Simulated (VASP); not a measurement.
## Re: geometry relaxation (part 4 of 4)

The same run, continued: Re (slab, 5 atoms in the cell); Kohn-Sham DFT of a periodic cell, PBE with D3, VASP PAW PBE potentials, recommended, no spin polarisation (VASP 6.6.1); cutoff 520 eV, 11×11×1 k-mesh, Gaussian smearing of 0.05 eV. The structure derives from a Materials Project entry. It belongs to a series of runs on one base structure; here: the (0 0 1) slab of Re, cut from the database cell, not relaxed.

Geometry of the input (Å; fractional positions):
```
2.7653  0.0000  0.0000
-1.3827  2.3949  0.0000
0.0000  0.0000  23.9472
Re 0.3333  0.6667  0.3132
Re 0.6667  0.3333  0.4066
Re 0.3333  0.6667  0.5000
Re 0.6667  0.3333  0.5934
Re 0.3333  0.6667  0.6868
```

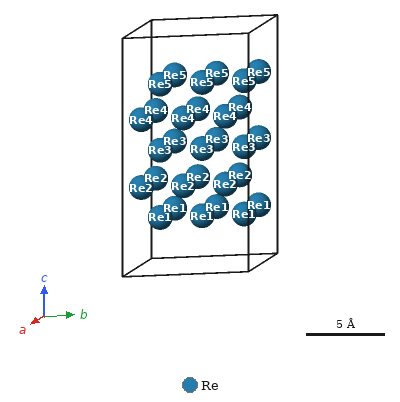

**Figure 1.** The geometry at step 7, counting from 0 (spheres-only view of the 2 × 3 repeat of the cell, with the vacuum cut short, seen slightly off an axis; atoms are numbered from 1 in the order of the input).

**Parts of OUTCAR, continued**
```
 E8    (eV) :    -1.4962

  FORCE on cell =-STRESS in cart. coord.  units (eV):
  Direction    XX          YY          ZZ          XY          YZ          ZX
  --------------------------------------------------------------------------------------
  Ewald    9217.03832  9217.03832-10591.24398    -0.00000     0.00000    -0.00000
  Hartree  9521.63283  9521.63283 -9499.14038    -0.00000     0.00000    -0.00000
  E(xc)    -162.12093  -162.12093  -161.81415     0.00000    -0.00000    -0.00000
  Local  -19159.26309-19159.26309 19673.83599    -0.00000    -0.00000    -0.00000
  n-local   -94.25444  -102.22442  -103.56676   -19.42557     0.28287     0.56728
  augment    44.10187    44.10187    43.92798     0.00000     0.00000    -0.00000
  Kinetic   487.80064   480.30785   488.36911    -6.85723    -0.22731    -0.45342
  Fock        0.00000     0.00000     0.00000     0.00000     0.00000     0.00000
  vdW        -2.88677    -2.88677    -1.77440     0.00000     0.00000    -0.00000
  -------------------------------------------------------------------------------------
  Total      -6.42056    -6.42056    -2.14418    -0.00000     0.00000    -0.00000
  in kB     -64.86386   -64.86386   -21.66169    -0.00000     0.00000    -0.00000
  external pressure =      -50.46 kB  Pullay stress =        0.00 kB

 VOLUME and BASIS-vectors are now :
 -----------------------------------------------------------------------------
  energy-cutoff  :      520.00
  volume of cell :      158.59
      direct lattice vectors                 reciprocal lattice vectors
     2.765336378  0.000000000  0.000000000     0.361619660  0.208781208  0.000000000
    -1.382668189  2.394851554  0.000000000     0.000000000  0.417562416  0.000000000
     0.000000000  0.000000000 23.947153260     0.000000000  0.000000000  0.041758617

 POSITION                                       TOTAL-FORCE (eV/Angst)
 -----------------------------------------------------------------------------------
      0.00000      1.59657      7.50000        -0.000000     -0.000000      0.880228
      1.38267      0.79828      9.73679         0.000000     -0.000000     -0.877988
      0.00000      1.59657     11.96202        -0.000000      0.000000      0.021700
      1.38267      0.79828     14.24017         0.000000     -0.000000     -0.009099
      0.00000      1.59657     16.36557         0.000000      0.000000     -0.014841
 -----------------------------------------------------------------------------------
    total drift:                                0.000000      0.000000      0.001599

  FREE ENERGIE OF THE ION-ELECTRON SYSTEM (eV)
  ---------------------------------------------------
  free  energy   TOTEN  =       -61.9946543599 eV

  energy  without entropy=      -61.9906818015  energy(sigma->0) =      -61.99266808

--------------------------------------- Ionic step       14  -------------------------------------------

 number of electron      34.9999998 magnetization

 dipolmoment           0.000000      0.000000     -0.004018 electrons x Angstroem

 Free energy of the ion-electron system (eV)
  ---------------------------------------------------
  Ewald energy   TEWEN  =      7845.45953069
  -Hartree energ DENC   =     -9546.68496095
  -exchange      EXHF   =         0.00000000
  -V(xc)+E(xc)   XCENC  =      -230.13450568
  PAW double counting   =      4178.88205699    -3883.79909448
  entropy T*S    EENTRO =        -0.00397199
  eigenvalues    EBANDS =       -71.10624383
  Solvation  Ediel_sol  =         0.00000000
  ext. energy  EPLUGINS =         0.00000000
  ---------------------------------------------------
  free energy    TOTEN  =       -59.84167982 eV

  energy without entropy =      -59.83770783  energy(sigma->0) =      -59.83969383

 E-fermi :   1.0247     XC(G=0):  -7.2491     alpha+bet : -6.8235

 val. band max:        1.0141254318   @ k =   0.0909   0.0909   0.0000
 cond. band min:       1.0747152412   @ k =   0.3636   0.0909   0.0000
 fundamental gap:      0.0605898094
 Fermi energy:         1.0246942664

 k-point     1 :       0.0000    0.0000    0.0000
  band No.  band energies     occupation
      1      -8.4737      2.00000
      2      -7.5190      2.00000
      3      -6.2350      2.00000
      4      -5.5829      2.00000
      5      -5.5390      2.00000
      6      -1.3180      2.00000
      7      -0.9691      2.00000
      8      -0.7406      2.00000
      9      -0.7406      2.00000
     10      -0.7127      2.00000
     11      -0.7127      2.00000
     12      -0.6467      2.00000
     13      -0.4529      2.00000
     14      -0.4405      2.00000
     15      -0.4405      2.00000
     16      -0.1459      2.00000
     17      -0.1459      2.00000
     18       0.1531      2.00000
     19       0.1531      2.00000
     20       0.9509      1.96325
     21       1.6059      0.00000

 k-point     2 :       0.0909   -0.0000    0.0000
  band No.  band energies     occupation
      1      -8.1460      2.00000
      2      -7.2015      2.00000
      3      -5.9114      2.00000
      4      -5.2416      2.00000
      5      -5.2163      2.00000
      6      -1.5999      2.00000
      7      -1.3206      2.00000
      8      -1.1920      2.00000
      9      -0.9932      2.00000
     10      -0.8060      2.00000
     11      -0.5819      2.00000
     12      -0.4866      2.00000
     13      -0.4555      2.00000
     14      -0.3973      2.00000
     15      -0.1740      2.00000
     16      -0.0434      2.00000
     17       0.0331      2.00000
     18       0.0761      2.00000
     19       0.4319      2.00000
     20       0.7124      2.00000
     21       0.8699      1.99999

 k-point     3 :       0.1818    0.0000    0.0000
  band No.  band energies     occupation
      1      -7.2534      2.00000
      2      -6.3738      2.00000
      3      -5.1183      2.00000
      4      -4.4436      2.00000
      5      -4.3841      2.00000
      6      -2.2954      2.00000
      7      -2.0803      2.00000
      8      -1.8179      2.00000
      9      -1.5376      2.00000
     10      -1.2095      2.00000
     11      -1.0584      2.00000
     12      -0.7120      2.00000
     13      -0.2317      2.00000
     14      -0.0105      2.00000
     15       0.0861      2.00000
     16       0.0873      2.00000
     17       0.1329      2.00000
     18       0.4656      2.00000
     19       0.6274      2.00000
     20       0.7347      2.00000
     21       1.2207      0.00000

 k-point     4 :       0.2727   -0.0000    0.0000
  band No.  band energies     occupation
      1      -6.1192      2.00000
      2      -5.4948      2.00000
      3      -4.5601      2.00000
      4      -4.0476      2.00000
      5      -3.8692      2.00000
      6      -2.9927      2.00000
      7      -2.5303      2.00000
      8      -2.2296      2.00000
      9      -2.0618      2.00000
     10      -1.2337      2.00000
     11      -1.0873      2.00000
     12      -0.6151      2.00000
     13      -0.5054      2.00000
     14      -0.2917      2.00000
     15      -0.0596      2.00000
     16       0.0958      2.00000
     17       0.3909      2.00000
     18       1.1669      0.00006
     19       1.6468      0.00000
     20       1.8416      0.00000
     21       2.0068      0.00000

 k-point     5 :       0.3636    0.0000    0.0000
  band No.  band energies     occupation
      1      -5.3754      2.00000
      2      -5.1763      2.00000
      3      -4.6424      2.00000
      4      -4.3213      2.00000
      5      -4.2178      2.00000
      6      -3.3955      2.00000
      7      -2.8853      2.00000
      8      -2.6910      2.00000
      9      -2.2965      2.00000
     10      -0.8829      2.00000
     11      -0.4263      2.00000
     12      -0.3681      2.00000
     13      -0.1617      2.00000
     14       0.0643      2.00000
     15       0.2671      2.00000
     16       0.8528      2.00000
     17       0.9417      1.98103
     18       1.5486      0.00000
     19       2.8271      0.00000
     20       2.9397      0.00000
     21       3.1108      0.00000

 [... the levels of 10 k-points are left out ...]

 k-point    16 :       0.3636    0.2727    0.0000
  band No.  band energies     occupation
      1      -4.0297      2.00000
      2      -3.8025      2.00000
      3      -3.5284      2.00000
      4      -3.1841      2.00000
      5      -2.9840      2.00000
      6      -2.8622      2.00000
      7      -2.7139      2.00000
      8      -2.4627      2.00000
      9      -2.1532      2.00000
     10      -1.3530      2.00000
     11      -1.2642      2.00000
     12      -1.1289      2.00000
     13      -0.6456      2.00000
     14      -0.5730      2.00000
     15      -0.2217      2.00000
     16      -0.1816      2.00000
     17       0.8377      2.00000
     18       1.1044      0.02414
     19       2.2819      0.00000
     20       3.0650      0.00000
     21       3.3912      0.00000

------------------------ aborting loop because EDIFF is reached ----------------------------------------

 vacuum level on the upper side and lower side of the slab       (xc-potential included)        -0.060         0.047

 Edisp (eV)   -2.15300

 E8    (eV) :    -1.4964

  FORCE on cell =-STRESS in cart. coord.  units (eV):
  Direction    XX          YY          ZZ          XY          YZ          ZX
  --------------------------------------------------------------------------------------
  Ewald    9219.69090  9219.69089-10593.92167    -0.00000     0.00000    -0.00000
  Hartree  9524.21090  9524.21090 -9501.71805    -0.00000     0.00000    -0.00000
  E(xc)    -162.12640  -162.12640  -161.82376     0.00000    -0.00000     0.00000
  Local  -19164.49065-19164.49065 19679.10551    -0.00000    -0.00000    -0.00000
  n-local   -94.24612  -102.22052  -103.54810   -19.42379     0.28080     0.56402
  augment    44.10151    44.10151    43.92644     0.00000     0.00000    -0.00000
  Kinetic   487.81368   480.32151   488.39767    -6.86284    -0.22812    -0.45401
  Fock        0.00000     0.00000     0.00000     0.00000     0.00000     0.00000
  vdW        -2.88715    -2.88715    -1.77433     0.00000     0.00000    -0.00000
  -------------------------------------------------------------------------------------
  Total      -6.40422    -6.40422    -2.09388    -0.00000     0.00000    -0.00000
  in kB     -64.69886   -64.69886   -21.15350    -0.00000     0.00000    -0.00000
  external pressure =      -50.18 kB  Pullay stress =        0.00 kB

 VOLUME and BASIS-vectors are now :
 -----------------------------------------------------------------------------
  energy-cutoff  :      520.00
  volume of cell :      158.59
      direct lattice vectors                 reciprocal lattice vectors
     2.765336378  0.000000000  0.000000000     0.361619660  0.208781208  0.000000000
    -1.382668189  2.394851554  0.000000000     0.000000000  0.417562416  0.000000000
     0.000000000  0.000000000 23.947153260     0.000000000  0.000000000  0.041758617

 POSITION                                       TOTAL-FORCE (eV/Angst)
 -----------------------------------------------------------------------------------
      0.00000      1.59657      7.50000         0.000000      0.000000      0.878643
      1.38267      0.79828      9.73679        -0.000000      0.000000     -0.872746
      0.00000      1.59657     11.96287        -0.000000     -0.000000     -0.005036
      1.38267      0.79828     14.23954        -0.000000      0.000000     -0.007619
      0.00000      1.59657     16.36406         0.000000     -0.000000      0.006758
 -----------------------------------------------------------------------------------
    total drift:                                0.000000      0.000000     -0.000603

  FREE ENERGIE OF THE ION-ELECTRON SYSTEM (eV)
  ---------------------------------------------------
  free  energy   TOTEN  =       -61.9946809632 eV

  energy  without entropy=      -61.9907089779  energy(sigma->0) =      -61.99269497

 reached required accuracy - stopping structural energy minimisation

 vacuum level on the upper side and lower side of the slab         6.062         6.170
```

**CONTCAR**
```
Re
   1.00000000000000
     2.7653363784999998    0.0000000000000000    0.0000000000000000
    -1.3826681891999999    2.3948515538000001    0.0000000000000000
     0.0000000000000000    0.0000000000000000   23.9471532600000003
  Re
     5
Selective dynamics
Direct
     0.3333333300000021    0.6666666599999971    0.3131896271000016   F   F   F
     0.6666666699999979    0.3333333400000029    0.4065948136000017   F   F   F
     0.3333333300000021    0.6666666599999971    0.4995529303692662   T   T   T
     0.6666666699999979    0.3333333400000029    0.5946233273721873   T   T   T
     0.3333333300000021    0.6666666599999971    0.6833405336510817   T   T   T

  0.00000000E+00  0.00000000E+00  0.00000000E+00
  0.00000000E+00  0.00000000E+00  0.00000000E+00
  0.00000000E+00  0.00000000E+00  0.00000000E+00
  0.00000000E+00  0.00000000E+00  0.00000000E+00
  0.00000000E+00  0.00000000E+00  0.00000000E+00
```

**Trajectory as extended XYZ (Å, eV, eV/Å), 14 frames, from step=0 to step=13**
```
5
Lattice="2.7653 0.0000 0.0000 -1.3827 2.3949 0.0000 0.0000 0.0000 23.9472" Properties=species:S:1:pos:R:3:forces:R:3 step=0 energy=-61.93262
Re    0.0000    1.5966    7.5000    0.0000   0.0000   0.9896
Re    1.3827    0.7983    9.7368    0.0000   0.0000  -1.0089
Re    0.0000    1.5966   11.9736    0.0000   0.0000   0.0129
Re    1.3827    0.7983   14.2104    0.0000   0.0000   0.9790
Re    0.0000    1.5966   16.4472    0.0000   0.0000  -0.9726
5
Lattice="2.7653 0.0000 0.0000 -1.3827 2.3949 0.0000 0.0000 0.0000 23.9472" Properties=species:S:1:pos:R:3:forces:R:3 step=1 energy=-61.99125
Re    0.0000    1.5966    7.5000    0.0000   0.0000   0.9294
Re    1.3827    0.7983    9.7368    0.0000   0.0000  -0.8068
Re    0.0000    1.5966   11.9742    0.0000   0.0000   0.0158
Re    1.3827    0.7983   14.2576    0.0000   0.0000   0.1007
Re    0.0000    1.5966   16.4002    0.0000   0.0000  -0.2391
5
Lattice="2.7653 0.0000 0.0000 -1.3827 2.3949 0.0000 0.0000 0.0000 23.9472" Properties=species:S:1:pos:R:3:forces:R:3 step=2 energy=-61.99248
Re    0.0000    1.5966    7.5000    0.0000   0.0000   0.9201
Re    1.3827    0.7983    9.7368    0.0000   0.0000  -0.7771
Re    0.0000    1.5966   11.9743    0.0000   0.0000   0.0173
Re    1.3827    0.7983   14.2646    0.0000   0.0000  -0.0719
Re    0.0000    1.5966   16.3933    0.0000   0.0000  -0.0884
5
Lattice="2.7653 0.0000 0.0000 -1.3827 2.3949 0.0000 0.0000 0.0000 23.9472" Properties=species:S:1:pos:R:3:forces:R:3 step=3 energy=-61.99246
Re    0.0000    1.5966    7.5000    0.0000   0.0000   0.9212
Re    1.3827    0.7983    9.7368    0.0000   0.0000  -0.7768
Re    0.0000    1.5966   11.9743    0.0000   0.0000   0.0194
Re    1.3827    0.7983   14.2657    0.0000   0.0000  -0.1031
Re    0.0000    1.5966   16.3922    0.0000   0.0000  -0.0607
5
Lattice="2.7653 0.0000 0.0000 -1.3827 2.3949 0.0000 0.0000 0.0000 23.9472" Properties=species:S:1:pos:R:3:forces:R:3 step=4 energy=-61.99304
Re    0.0000    1.5966    7.5000    0.0000   0.0000   0.9203
Re    1.3827    0.7983    9.7368    0.0000   0.0000  -0.7782
Re    0.0000    1.5966   11.9753    0.0000   0.0000  -0.0190
Re    1.3827    0.7983   14.2620    0.0000   0.0000  -0.0845
Re    0.0000    1.5966   16.3878    0.0000   0.0000  -0.0386
5
Lattice="2.7653 0.0000 0.0000 -1.3827 2.3949 0.0000 0.0000 0.0000 23.9472" Properties=species:S:1:pos:R:3:forces:R:3 step=5 energy=-61.99350
Re    0.0000    1.5966    7.5000    0.0000   0.0000   0.9227
Re    1.3827    0.7983    9.7368    0.0000   0.0000  -0.7828
Re    0.0000    1.5966   11.9767    0.0000   0.0000  -0.0765
Re    1.3827    0.7983   14.2568    0.0000   0.0000  -0.0574
Re    0.0000    1.5966   16.3815    0.0000   0.0000  -0.0061
5
Lattice="2.7653 0.0000 0.0000 -1.3827 2.3949 0.0000 0.0000 0.0000 23.9472" Properties=species:S:1:pos:R:3:forces:R:3 step=6 energy=-61.99319
Re    0.0000    1.5966    7.5000    0.0000   0.0000   0.9260
Re    1.3827    0.7983    9.7368    0.0000   0.0000  -0.7884
Re    0.0000    1.5966   11.9795    0.0000   0.0000  -0.1930
Re    1.3827    0.7983   14.2463    0.0000   0.0000  -0.0016
Re    0.0000    1.5966   16.3689    0.0000   0.0000   0.0570
5
Lattice="2.7653 0.0000 0.0000 -1.3827 2.3949 0.0000 0.0000 0.0000 23.9472" Properties=species:S:1:pos:R:3:forces:R:3 step=7 energy=-61.99358
Re    0.0000    1.5966    7.5000    0.0000   0.0000   0.9241
Re    1.3827    0.7983    9.7368    0.0000   0.0000  -0.7861
Re    0.0000    1.5966   11.9774    0.0000   0.0000  -0.1043
Re    1.3827    0.7983   14.2539    0.0000   0.0000  -0.0472
Re    0.0000    1.5966   16.3781    0.0000   0.0000   0.0136
5
Lattice="2.7653 0.0000 0.0000 -1.3827 2.3949 0.0000 0.0000 0.0000 23.9472" Properties=species:S:1:pos:R:3:forces:R:3 step=8 energy=-61.99410
Re    0.0000    1.5966    7.5000    0.0000   0.0000   0.9170
Re    1.3827    0.7983    9.7368    0.0000   0.0000  -0.8114
Re    0.0000    1.5966   11.9734    0.0000   0.0000  -0.0748
Re    1.3827    0.7983   14.2492    0.0000   0.0000  -0.0119
Re    0.0000    1.5966   16.3756    0.0000   0.0000  -0.0189
5
Lattice="2.7653 0.0000 0.0000 -1.3827 2.3949 0.0000 0.0000 0.0000 23.9472" Properties=species:S:1:pos:R:3:forces:R:3 step=9 energy=-61.99444
Re    0.0000    1.5966    7.5000    0.0000   0.0000   0.8982
Re    1.3827    0.7983    9.7368    0.0000   0.0000  -0.8521
Re    0.0000    1.5966   11.9675    0.0000   0.0000  -0.0263
Re    1.3827    0.7983   14.2423    0.0000   0.0000   0.0389
Re    0.0000    1.5966   16.3719    0.0000   0.0000  -0.0586
5
Lattice="2.7653 0.0000 0.0000 -1.3827 2.3949 0.0000 0.0000 0.0000 23.9472" Properties=species:S:1:pos:R:3:forces:R:3 step=10 energy=-61.99445
Re    0.0000    1.5966    7.5000    0.0000   0.0000   0.8950
Re    1.3827    0.7983    9.7368    0.0000   0.0000  -0.8651
Re    0.0000    1.5966   11.9663    0.0000   0.0000  -0.0186
Re    1.3827    0.7983   14.2409    0.0000   0.0000   0.0511
Re    0.0000    1.5966   16.3712    0.0000   0.0000  -0.0624
5
Lattice="2.7653 0.0000 0.0000 -1.3827 2.3949 0.0000 0.0000 0.0000 23.9472" Properties=species:S:1:pos:R:3:forces:R:3 step=11 energy=-61.99465
Re    0.0000    1.5966    7.5000    0.0000   0.0000   0.8792
Re    1.3827    0.7983    9.7368    0.0000   0.0000  -0.8793
Re    0.0000    1.5966   11.9618    0.0000   0.0000   0.0230
Re    1.3827    0.7983   14.2401    0.0000   0.0000  -0.0112
Re    0.0000    1.5966   16.3653    0.0000   0.0000  -0.0117
5
Lattice="2.7653 0.0000 0.0000 -1.3827 2.3949 0.0000 0.0000 0.0000 23.9472" Properties=species:S:1:pos:R:3:forces:R:3 step=12 energy=-61.99465
Re    0.0000    1.5966    7.5000    0.0000   0.0000   0.8802
Re    1.3827    0.7983    9.7368    0.0000   0.0000  -0.8780
Re    0.0000    1.5966   11.9620    0.0000   0.0000   0.0217
Re    1.3827    0.7983   14.2402    0.0000   0.0000  -0.0091
Re    0.0000    1.5966   16.3656    0.0000   0.0000  -0.0148
5
Lattice="2.7653 0.0000 0.0000 -1.3827 2.3949 0.0000 0.0000 0.0000 23.9472" Properties=species:S:1:pos:R:3:forces:R:3 step=13 energy=-61.99468
Re    0.0000    1.5966    7.5000    0.0000   0.0000   0.8786
Re    1.3827    0.7983    9.7368    0.0000   0.0000  -0.8727
Re    0.0000    1.5966   11.9629    0.0000   0.0000  -0.0050
Re    1.3827    0.7983   14.2395    0.0000   0.0000  -0.0076
Re    0.0000    1.5966   16.3641    0.0000   0.0000   0.0068
```

The PBE+D3 relaxation behind this (5 atoms in its input) took 20 min of wall time on one MPI rank of Intel Xeon Platinum 8488C (Sapphire Rapids). The command was `mpirun -np 1 vasp_std > vasp.out`. The host was shared with other jobs.

In VASP's log, the TOTEN of an electronic step leaves out the dispersion correction, which the final TOTEN includes.

Checking the settings:

There is a warning in the output of the VASP run above:

```
Your highest band is occupied at some k-points! Unless you are
performing a calculation for an insulator or semiconductor, without
unoccupied bands, you have included TOO FEW BANDS!! Please increase
the parameter NBANDS in file INCAR to ensure that the highest band
is unoccupied at all k-points. It is always recommended to include
a few unoccupied bands to accelerate the convergence of
molecular-dynamics runs (even for insulators or semiconductors),
since the presence of unoccupied bands improves wavefunction
prediction and helps to suppress 'band-crossings'.
```

With 21 bands the highest one wasn't always empty. A run without an empty band can't tell whether further states should be occupied, and if they should, its results are off.

The run was repeated with this line in the INCAR, and nothing else changed:

```
NBANDS = 30
```

The warning no longer appears.

|  | first run | second run |
| --- | --- | --- |
| energy per atom, σ → 0 (eV) | -12.3985 | -12.3985 |
| pressure (GPa) | -5.02 | -5.02 |

Here the values hardly move, which could only be known by checking.

Both runs used VASP 6.6.1, the later one in a build with local bug fixes. The second took 14 min on one core of an Intel Xeon 6975P-C, on a shared host.
